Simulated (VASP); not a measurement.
## Run report: Re, geometry relaxation (part 3 of 4)

Continued. System: Re (interface cell, 8 atoms in the cell). Method: Kohn-Sham DFT of a periodic cell, LDA, VASP PAW LDA potentials, recommended, no spin polarisation (VASP 6.6.1); cutoff 520 eV, 19×19×5 k-mesh, methfessel-paxton of 0.1 eV. 

Geometry of the input (Å; fractional positions):
```
2.7416  -0.0000  0.0000
-1.3708  2.3743  0.0000
0.0000  0.0000  17.6816
Re 0.0000  0.0000  0.0000
Re 0.3333  0.6667  0.1250
Re 0.0000  0.0000  0.2500
Re 0.3333  0.6667  0.3750
Re 0.6667  0.3333  0.5000
Re 0.3333  0.6667  0.6250
Re 0.6667  0.3333  0.7500
Re 0.3333  0.6667  0.8750
```

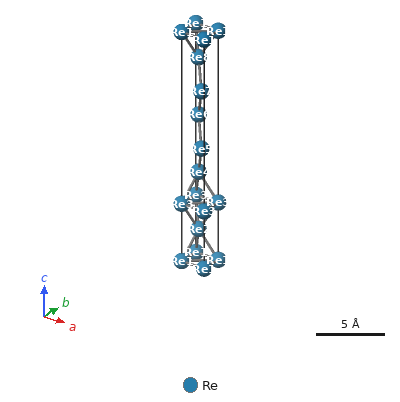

Fig. 1: The geometry at step 2, counting from 0 (ball-and-stick view of the cell of the calculation, seen slightly off an axis; atoms are numbered from 1 in the order of the input).

Parts of OUTCAR, continued:
```
 -----------------------------------------------------------------------------------
      2.74164      0.00000      0.00098         0.000000     -0.000000     -0.002592
     -0.00000      1.58289      2.20551         0.000000      0.000000     -0.000000
      2.74164      0.00000      4.41005         0.000000     -0.000000      0.002592
     -0.00000      1.58289      6.61654        -0.000000      0.000000     -0.000000
      1.37082      0.79144      8.82303        -0.000000      0.000000     -0.002592
     -0.00000      1.58289     11.02757         0.000000     -0.000000     -0.000000
      1.37082      0.79144     13.23210        -0.000000      0.000000      0.002592
     -0.00000      1.58289     15.43860         0.000000      0.000000     -0.000000
 -----------------------------------------------------------------------------------
    total drift:                                0.000080     -0.000046      0.000000

  FREE ENERGIE OF THE ION-ELECTRON SYSTEM (eV)
  ---------------------------------------------------
  free  energy   TOTEN  =      -110.0842795149 eV

  energy  without entropy=     -110.0835244790  energy(sigma->0) =     -110.08402784

--------------------------------------- Ionic step        3  -------------------------------------------

 number of electron      55.9999998 magnetization

------------------------ aborting loop because EDIFF is reached ----------------------------------------

  FORCE on cell =-STRESS in cart. coord.  units (eV):
  Direction    XX          YY          ZZ          XY          YZ          ZX
  --------------------------------------------------------------------------------------
  -------------------------------------------------------------------------------------
  Total        0.1717682      0.1717682      0.0327200     -0.0000000     -0.0000000      0.0000000
  in kB        2.3927448      2.3927447      0.4557929     -0.0000000     -0.0000000      0.0000000
  external PRESSURE =       1.7470941 kB  Pullay stress =       0.0000000 kB

 VOLUME and BASIS-vectors are now :
 -----------------------------------------------------------------------------
  energy-cutoff  :      520.00
  volume of cell :      115.02
      direct lattice vectors                 reciprocal lattice vectors
     2.741644960  0.000000000  0.000000000     0.364744529  0.210585353  0.000000000
    -1.370822480  2.374334170  0.000000000     0.000000000  0.421170707  0.000000000
     0.000000000  0.000000000 17.668669915     0.000000000  0.000000000  0.056597356

 POSITION                                       TOTAL-FORCE (eV/Angst)
 -----------------------------------------------------------------------------------
     -0.00000      0.00000      0.00034         0.000000      0.000000      0.012487
     -0.00000      1.58289      2.20858        -0.000000      0.000000     -0.000000
     -0.00000      0.00000      4.41683         0.000000      0.000000     -0.012487
     -0.00000      1.58289      6.62575        -0.000000     -0.000000     -0.000000
      1.37082      0.79144      8.83467        -0.000000      0.000000      0.012487
     -0.00000      1.58289     11.04292         0.000000     -0.000000      0.000000
      1.37082      0.79144     13.25117        -0.000000     -0.000000     -0.012487
     -0.00000      1.58289     15.46009         0.000000     -0.000000     -0.000000
 -----------------------------------------------------------------------------------
    total drift:                                0.000080     -0.000046      0.000000

  FREE ENERGIE OF THE ION-ELECTRON SYSTEM (eV)
  ---------------------------------------------------
  free  energy   TOTEN  =      -110.0848275328 eV

  energy  without entropy=     -110.0840543409  energy(sigma->0) =     -110.08456980

--------------------------------------- Ionic step        4  -------------------------------------------

 number of electron      55.9999998 magnetization

------------------------ aborting loop because EDIFF is reached ----------------------------------------

  FORCE on cell =-STRESS in cart. coord.  units (eV):
  Direction    XX          YY          ZZ          XY          YZ          ZX
  --------------------------------------------------------------------------------------
  -------------------------------------------------------------------------------------
  Total        0.1696050      0.1696050      0.0267040      0.0000000     -0.0000000      0.0000000
  in kB        2.3625699      2.3625699      0.3719819      0.0000000     -0.0000000      0.0000000
  external PRESSURE =       1.6990406 kB  Pullay stress =       0.0000000 kB

 VOLUME and BASIS-vectors are now :
 -----------------------------------------------------------------------------
  energy-cutoff  :      520.00
  volume of cell :      115.02
      direct lattice vectors                 reciprocal lattice vectors
     2.741644960  0.000000000  0.000000000     0.364744529  0.210585353  0.000000000
    -1.370822480  2.374334170  0.000000000     0.000000000  0.421170707  0.000000000
     0.000000000  0.000000000 17.668982220     0.000000000  0.000000000  0.056596356

 POSITION                                       TOTAL-FORCE (eV/Angst)
 -----------------------------------------------------------------------------------
     -0.00000      0.00000      0.00033         0.000000      0.000000      0.012989
     -0.00000      1.58289      2.20862        -0.000000      0.000000     -0.000000
     -0.00000      0.00000      4.41692        -0.000000     -0.000000     -0.012989
     -0.00000      1.58289      6.62587        -0.000000     -0.000000     -0.000000
      1.37082      0.79144      8.83482        -0.000000     -0.000000      0.012989
     -0.00000      1.58289     11.04311         0.000000     -0.000000     -0.000000
      1.37082      0.79144     13.25141         0.000000     -0.000000     -0.012989
     -0.00000      1.58289     15.46036         0.000000      0.000000     -0.000000
 -----------------------------------------------------------------------------------
    total drift:                                0.000080     -0.000046      0.000000

  FREE ENERGIE OF THE ION-ELECTRON SYSTEM (eV)
  ---------------------------------------------------
  free  energy   TOTEN  =      -110.0848277785 eV

  energy  without entropy=     -110.0840539192  energy(sigma->0) =     -110.08456983

--------------------------------------- Ionic step        5  -------------------------------------------

 number of electron      55.9999998 magnetization

 Free energy of the ion-electron system (eV)
  ---------------------------------------------------
  ext. energy  EPLUGINS =         0.00000000
  ---------------------------------------------------
  free energy    TOTEN  =      -110.08484473 eV

  energy without entropy =     -110.08408351  energy(sigma->0) =     -110.08459099

 E-fermi :   8.2093     XC(G=0): -13.9666

 val. band max:        8.2082014915   @ k =   0.3684   0.0526   0.0000
 cond. band min:       8.2100990637   @ k =   0.2105   0.0000   0.4000
 fundamental gap:      0.0018975722
 Fermi energy:         8.2093290082

 k-point     1 :       0.0000    0.0000    0.0000
  band No.  band energies     occupation
      1      -1.8108      2.00000
      2      -1.1003      2.00000
      3      -1.0420      2.00000
      4       0.5578      2.00000
      5       0.6070      2.00000
      6       1.3608      2.00000
      7       1.3740      2.00000
      8       1.4019      2.00000
      9       5.6788      2.00000
     10       5.7306      2.00000
     11       6.0870      2.00000
     12       6.1095      2.00000
     13       6.1726      2.00000
     14       6.1726      2.00000
     15       6.2302      2.00000
     16       6.2302      2.00000
     17       6.3549      2.00000
     18       6.3549      2.00000
     19       6.4469      2.00000
     20       6.4469      2.00000
     21       6.5245      2.00000
     22       6.5805      2.00000
     23       6.5805      2.00000
     24       6.6267      2.00000
     25       6.6267      2.00000
     26       7.0899      2.00000
     27       7.0899      2.00000
     28       7.1623      2.00000
     29       7.1623      2.00000
     30       7.2140      2.00000
     31       7.2666      2.00000
     32       8.6229     -0.00000
     33       8.6229     -0.00000

 k-point     2 :       0.0526    0.0000    0.0000
  band No.  band energies     occupation
      1      -1.6935      2.00000
      2      -0.9890      2.00000
      3      -0.9309      2.00000
      4       0.6690      2.00000
      5       0.7175      2.00000
      6       1.4795      2.00000
      7       1.4857      2.00000
      8       1.5186      2.00000
      9       5.5037      2.00000
     10       5.5994      2.00000
     11       5.9226      2.00000
     12       6.0759      2.00000
     13       6.0802      2.00000
     14       6.1328      2.00000
     15       6.2250      2.00000
     16       6.2635      2.00000
     17       6.3103      2.00000
     18       6.3164      2.00000
     19       6.3860      2.00000
     20       6.4546      2.00000
     21       6.5462      2.00000
     22       6.6581      2.00000
     23       6.6592      2.00000
     24       6.7152      2.00000
     25       6.7262      2.00000
     26       6.8421      2.00000
     27       7.0559      2.00000
     28       7.1439      2.00000
     29       7.1844      2.00000
     30       7.2596      2.00000
     31       7.4339      2.00000
     32       8.3432     -0.06749
     33       8.4962     -0.00038

 k-point     3 :       0.1053    0.0000    0.0000
  band No.  band energies     occupation
      1      -1.3509      2.00000
      2      -0.6676      2.00000
      3      -0.6100      2.00000
      4       0.9828      2.00000
      5       1.0290      2.00000
      6       1.8017      2.00000
      7       1.8190      2.00000
      8       1.8514      2.00000
      9       5.1308      2.00000
     10       5.2795      2.00000
     11       5.5360      2.00000
     12       5.7906      2.00000
     13       5.8282      2.00000
     14       5.8531      2.00000
     15       5.9292      2.00000
     16       5.9512      2.00000
     17       6.0921      2.00000
     18       6.5244      2.00000
     19       6.5347      2.00000
     20       6.6438      2.00000
     21       6.7399      2.00000
     22       6.7433      2.00000
     23       6.7911      2.00000
     24       6.7932      2.00000
     25       6.8406      2.00000
     26       6.8665      2.00000
     27       6.9728      2.00000
     28       7.1415      2.00000
     29       7.4515      2.00000
     30       7.4595      2.00000
     31       7.5481      2.00000
     32       7.6491      2.00000
     33       8.2225      0.78002

 k-point     4 :       0.1579    0.0000    0.0000
  band No.  band energies     occupation
      1      -0.8126      2.00000
      2      -0.1757      2.00000
      3      -0.1190      2.00000
      4       1.4295      2.00000
      5       1.4704      2.00000
      6       2.2497      2.00000
      7       2.3183      2.00000
      8       2.3377      2.00000
      9       4.7286      2.00000
     10       4.8975      2.00000
     11       5.0339      2.00000
     12       5.2298      2.00000
     13       5.3716      2.00000
     14       5.4224      2.00000
     15       5.5743      2.00000
     16       5.6462      2.00000
     17       5.9527      2.00000
     18       6.2963      2.00000
     19       6.4429      2.00000
     20       6.5248      2.00000
     21       6.8238      2.00000
     22       6.8419      2.00000
     23       6.8928      2.00000
     24       7.1410      2.00000
     25       7.1443      2.00000
     26       7.1460      2.00000
     27       7.1718      2.00000
     28       7.3093      2.00000
     29       7.3253      2.00000
     30       7.6423      2.00000
     31       7.8931      2.00007
     32       7.9989      2.01126
     33       8.0177      2.02073

 k-point     5 :       0.2105    0.0000    0.0000
  band No.  band energies     occupation
      1      -0.1333      2.00000
      2       0.4110      2.00000
      3       0.4673      2.00000
      4       1.8583      2.00000
      5       1.8895      2.00000
      6       2.6523      2.00000
      7       2.8249      2.00000
      8       2.8255      2.00000
      9       4.3373      2.00000
     10       4.4569      2.00000
     11       4.6400      2.00000
     12       4.6707      2.00000
     13       5.0601      2.00000
     14       5.0719      2.00000
     15       5.3020      2.00000
     16       5.4740      2.00000
     17       5.4885      2.00000
     18       6.0658      2.00000
     19       6.1713      2.00000
     20       6.3144      2.00000
     21       6.8544      2.00000
     22       6.9163      2.00000
     23       7.0038      2.00000
     24       7.0537      2.00000
     25       7.0858      2.00000
     26       7.3624      2.00000
     27       7.5388      2.00000
     28       7.6433      2.00000
     29       7.7340      2.00000
     30       7.9878      2.00749
     31       8.1819      1.44525
     32       8.2795      0.07935
     33       8.4769     -0.00102

 [... the levels of 18 k-points are left out ...]

 k-point    24 :       0.3158    0.1053    0.0000
  band No.  band energies     occupation
      1       1.7847      2.00000
      2       1.8248      2.00000
      3       2.1234      2.00000
      4       2.1866      2.00000
      5       2.3113      2.00000
      6       2.6915      2.00000
      7       2.7707      2.00000
      8       3.0427      2.00000
      9       3.2587      2.00000
     10       3.6412      2.00000
     11       3.8026      2.00000
     12       4.1688      2.00000
     13       4.2025      2.00000
     14       4.8352      2.00000
     15       4.9918      2.00000
     16       5.6477      2.00000
     17       5.9575      2.00000
     18       6.1602      2.00000
     19       6.1911      2.00000
     20       6.3591      2.00000
     21       6.8884      2.00000
     22       6.9895      2.00000
     23       7.0282      2.00000
     24       7.2592      2.00000
     25       7.3324      2.00000
     26       7.5156      2.00000
     27       7.5661      2.00000
     28       8.4166     -0.01256
     29       8.6692     -0.00000
     30       9.8777     -0.00000
     31       9.9621     -0.00000
     32      10.1160     -0.00000
     33      10.6311      0.00000

 [... further k-points ...]

------------------------ aborting loop because EDIFF is reached ----------------------------------------

  FORCE on cell =-STRESS in cart. coord.  units (eV):
  Direction    XX          YY          ZZ          XY          YZ          ZX
  --------------------------------------------------------------------------------------
  -------------------------------------------------------------------------------------
  Total        0.1592445      0.1592445      0.0007315     -0.0000000     -0.0000000      0.0000000
  in kB        2.2181500      2.2181500      0.0101895     -0.0000000     -0.0000000      0.0000000
  external PRESSURE =       1.4821632 kB  Pullay stress =       0.0000000 kB

 VOLUME and BASIS-vectors are now :
 -----------------------------------------------------------------------------
  energy-cutoff  :      520.00
  volume of cell :      115.02
      direct lattice vectors                 reciprocal lattice vectors
     2.741644960  0.000000000  0.000000000     0.364744529  0.210585353  0.000000000
    -1.370822480  2.374334170  0.000000000     0.000000000  0.421170707  0.000000000
     0.000000000  0.000000000 17.669776340     0.000000000  0.000000000  0.056593812

 POSITION                                       TOTAL-FORCE (eV/Angst)
 -----------------------------------------------------------------------------------
      0.00000      0.00000      0.00092         0.000000     -0.000000      0.000493
     -0.00000      1.58289      2.20872         0.000000      0.000000     -0.000000
      2.74164      0.00000      4.41653         0.000000     -0.000000     -0.000493
     -0.00000      1.58289      6.62617        -0.000000      0.000000      0.000000
      1.37082      0.79144      8.83580        -0.000000      0.000000      0.000493
     -0.00000      1.58289     11.04361        -0.000000      0.000000     -0.000000
      1.37082      0.79144     13.25142        -0.000000      0.000000     -0.000493
     -0.00000      1.58289     15.46105         0.000000      0.000000      0.000000
 -----------------------------------------------------------------------------------
    total drift:                                0.000080     -0.000046      0.000000

  FREE ENERGIE OF THE ION-ELECTRON SYSTEM (eV)
  ---------------------------------------------------
  free  energy   TOTEN  =      -110.0848447345 eV

  energy  without entropy=     -110.0840835148  energy(sigma->0) =     -110.08459099

 reached required accuracy - stopping structural energy minimisation
```

CONTCAR:
```
Re
   1.00000000000000
     2.7416449599999999    0.0000000000000000    0.0000000000000000
    -1.3708224800000000    2.3743341700000000    0.0000000000000000
     0.0000000000000000    0.0000000000000000   17.6697763403458659
  Re
     8
Direct
     0.0000000000000000    0.0000000000000000    0.0000518639787120
     0.3333330000000032    0.6666669999999968    0.1250000000000000
     1.0000000000000000    0.0000000000000000    0.2499481360212880
     0.3333330000000032    0.6666669999999968    0.3750000000000000
     0.6666669999999968    0.3333330000000032    0.5000518639787120
     0.3333330000000032    0.6666669999999968    0.6250000000000000
     0.6666669999999968    0.3333330000000032    0.7499481360212880
     0.3333330000000032    0.6666669999999968    0.8750000000000000

  0.00000000E+00  0.00000000E+00  0.00000000E+00
  0.00000000E+00  0.00000000E+00  0.00000000E+00
  0.00000000E+00  0.00000000E+00  0.00000000E+00
  0.00000000E+00  0.00000000E+00  0.00000000E+00
  0.00000000E+00  0.00000000E+00  0.00000000E+00
  0.00000000E+00  0.00000000E+00  0.00000000E+00
  0.00000000E+00  0.00000000E+00  0.00000000E+00
  0.00000000E+00  0.00000000E+00  0.00000000E+00
```

Trajectory as extended XYZ (Å, eV, eV/Å), 5 frames, from step=0 to step=4:
```
8
Lattice="2.7416 0.0000 0.0000 -1.3708 2.3743 0.0000 0.0000 0.0000 17.6816" Properties=species:S:1:pos:R:3:forces:R:3 step=0 energy=-110.08467
Re    0.0000    0.0000    0.0000    0.0000   0.0000   0.0203
Re    0.0000    1.5829    2.2102    0.0000   0.0000   0.0000
Re    0.0000    0.0000    4.4204    0.0000   0.0000  -0.0203
Re    0.0000    1.5829    6.6306    0.0000   0.0000   0.0000
Re    1.3708    0.7914    8.8408    0.0000   0.0000   0.0203
Re    0.0000    1.5829   11.0510    0.0000   0.0000   0.0000
Re    1.3708    0.7914   13.2612    0.0000   0.0000  -0.0203
Re    0.0000    1.5829   15.4714    0.0000   0.0000   0.0000
8
Lattice="2.7416 0.0000 0.0000 -1.3708 2.3743 0.0000 0.0000 0.0000 17.6441" Properties=species:S:1:pos:R:3:forces:R:3 step=1 energy=-110.08428
Re    2.7416    0.0000    0.0010    0.0000   0.0000  -0.0026
Re    0.0000    1.5829    2.2055    0.0000   0.0000   0.0000
Re    2.7416    0.0000    4.4100    0.0000   0.0000   0.0026
Re    0.0000    1.5829    6.6165    0.0000   0.0000   0.0000
Re    1.3708    0.7914    8.8230    0.0000   0.0000  -0.0026
Re    0.0000    1.5829   11.0276    0.0000   0.0000   0.0000
Re    1.3708    0.7914   13.2321    0.0000   0.0000   0.0026
Re    0.0000    1.5829   15.4386    0.0000   0.0000   0.0000
8
Lattice="2.7416 0.0000 0.0000 -1.3708 2.3743 0.0000 0.0000 0.0000 17.6687" Properties=species:S:1:pos:R:3:forces:R:3 step=2 energy=-110.08483
Re    0.0000    0.0000    0.0003    0.0000   0.0000   0.0125
Re    0.0000    1.5829    2.2086    0.0000   0.0000   0.0000
Re    0.0000    0.0000    4.4168    0.0000   0.0000  -0.0125
Re    0.0000    1.5829    6.6258    0.0000   0.0000   0.0000
Re    1.3708    0.7914    8.8347    0.0000   0.0000   0.0125
Re    0.0000    1.5829   11.0429    0.0000   0.0000   0.0000
Re    1.3708    0.7914   13.2512    0.0000   0.0000  -0.0125
Re    0.0000    1.5829   15.4601    0.0000   0.0000   0.0000
8
Lattice="2.7416 0.0000 0.0000 -1.3708 2.3743 0.0000 0.0000 0.0000 17.6690" Properties=species:S:1:pos:R:3:forces:R:3 step=3 energy=-110.08483
Re    0.0000    0.0000    0.0003    0.0000   0.0000   0.0130
Re    0.0000    1.5829    2.2086    0.0000   0.0000   0.0000
Re    0.0000    0.0000    4.4169    0.0000   0.0000  -0.0130
Re    0.0000    1.5829    6.6259    0.0000   0.0000   0.0000
Re    1.3708    0.7914    8.8348    0.0000   0.0000   0.0130
Re    0.0000    1.5829   11.0431    0.0000   0.0000   0.0000
Re    1.3708    0.7914   13.2514    0.0000   0.0000  -0.0130
Re    0.0000    1.5829   15.4604    0.0000   0.0000   0.0000
```

(Continued in part 4 of 4.)

The LDA cell relaxation behind this (8 atoms in its input) took 25 min on 2 MPI ranks of Intel Xeon 6975P-C (Granite Rapids). Launch command: `mpirun -np 2 vasp_std > vasp.out`. The host was shared with other jobs.

Follow-up:

The output of the VASP run above holds a warning:

```
Your highest band is occupied at some k-points! Unless you are
performing a calculation for an insulator or semiconductor, without
unoccupied bands, you have included TOO FEW BANDS!! Please increase
the parameter NBANDS in file INCAR to ensure that the highest band
is unoccupied at all k-points. It is always recommended to include
a few unoccupied bands to accelerate the convergence of
molecular-dynamics runs (even for insulators or semiconductors),
since the presence of unoccupied bands improves wavefunction
prediction and helps to suppress 'band-crossings'.
```

With 33 bands the highest one wasn't always empty. A run without an empty band can't tell whether further states should be occupied, and if they should, its results are off.

The run was repeated with this line in the INCAR, and nothing else changed:

```
NBANDS = 47
```

The warning no longer appears.

|  | first run | second run |
| --- | --- | --- |
| energy per atom, σ → 0 (eV) | -13.7606 | -13.7608 |
| relaxed volume per atom (Å³) | 14.38 | 14.38 |
| relaxed length of the third cell vector (Å) | 17.670 | 17.669 |

Here the values hardly move, which could only be known by checking. Both runs hold part of the cell fixed (LATTICE_CONSTRAINTS).

Both runs used VASP 6.6.1, the later one in a build with local bug fixes that don't change this comparison. The second took 37 min on one core of an Intel Xeon Platinum 8375C, on a shared host.
